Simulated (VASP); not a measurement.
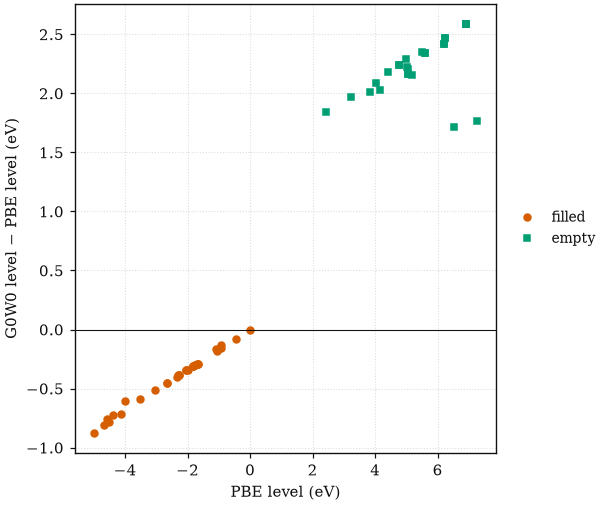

Change of each level from PBE to G0W0 against its PBE energy, both sets counted from their own valence top.

System: rocksalt TlCl, space group Fm-3m, 2 atoms in the primitive cell; cubic a = 6.439 Å. Starting point: PBE, VASP PAW PBE potentials, release 64 (Tl_d_GW, Cl_GW), no spin polarisation, no spin-orbit coupling, 4×4×4 k mesh, 500 eV cutoff, Gaussian smearing of 0.01 eV (VASP 6.6.1). Many-body step: G0W0 with cutoff of the response function 100 eV, frequency points 48, empty bands 224 and GW iterations 1.

> What does G0W0 do to the gap?

Over the k points that were corrected, the smallest gap goes from 2.42 eV in PBE (direct at L) to 4.27 eV in G0W0 (direct at L), a change of +1.85 eV (+76 %).

> Is the correction a rigid shift of the empty levels?

Counted from the valence top, the lowest empty level moves by +1.85 eV at L, +2.18 eV at W and +2.22 eV at X; over the 8 points that were corrected the shifts run from +1.85 to +2.59 eV: a spread of 0.74 eV on a mean of 2.12 eV, so one scissor shift doesn't describe this level. The top filled level also moves against the valence top, by −0.39 eV at X.

> What are the quasiparticle weights at the band edges?

The quasiparticle weight (renormalisation factor) lies between 0.80 and 0.86 for the top filled and first empty levels.

| k point | PBE direct gap (eV) | G0W0 direct gap (eV) |
| --- | --- | --- |
| L | 2.42 | 4.27 |
| W | 5.34 | 7.68 |
| X | 7.29 | 9.89 |

The k mesh is coarse (spacing up to 0.42 Å⁻¹), so the values aren't converged. Bands, screening cutoff and mesh are small and nothing is extrapolated, so the quasiparticle values aren't converged. Spin-orbit coupling is left out, which matters for Tl. The usual form of TlCl is CsCl-type.

Timing: the VASP run behind this (2 atoms in its input) took 12 min of wall time on one MPI rank of Intel Xeon Platinum 8488C (Sapphire Rapids). The command was `mpirun -np 1 vasp_std > vasp.out`. The host was shared, so the time is rough.

Checking the settings:

There is a warning in the output of the VASP run above:

```
Automatic setting of frequency mesh for GW failed. Frequency mesh
properly not suitable for determining QP energies. Consider
increasing number of kpoints.
```

The frequency grid, with NOMEGA = 48 and OMEGAMAX left to VASP, is too coarse for a Kohn–Sham gap of 2.42 eV. The warning speaks of k-points, but it appears when OMEGAMAX/NOMEGA is more than about half the Kohn–Sham gap, and a denser frequency grid ends it on the same k mesh.

So the calculation was run again with these lines in the INCAR, all else as before:

```
NOMEGA = 96
OMEGAMAX = 30
```

The warning no longer appears. A third run, with NOMEGA = 192, tests whether that is enough.

|  | first run | second run | third run |
| --- | --- | --- | --- |
| quasiparticle gap (eV) | 4.27 | 3.65 | 3.64 |

The coarse grid made the gap 0.62 eV wider than the second run's. Refining further moves it by only 0.01 eV, so about 3.64 eV is the value to keep from these settings. The k mesh, the bands and the response cutoff are unchanged, so this says nothing about their convergence.

All runs used VASP 6.6.1, the later ones in a build with local bug fixes that don't change this comparison. The second took 11 min on one core of an Intel Xeon Platinum 8375C, on a shared host.
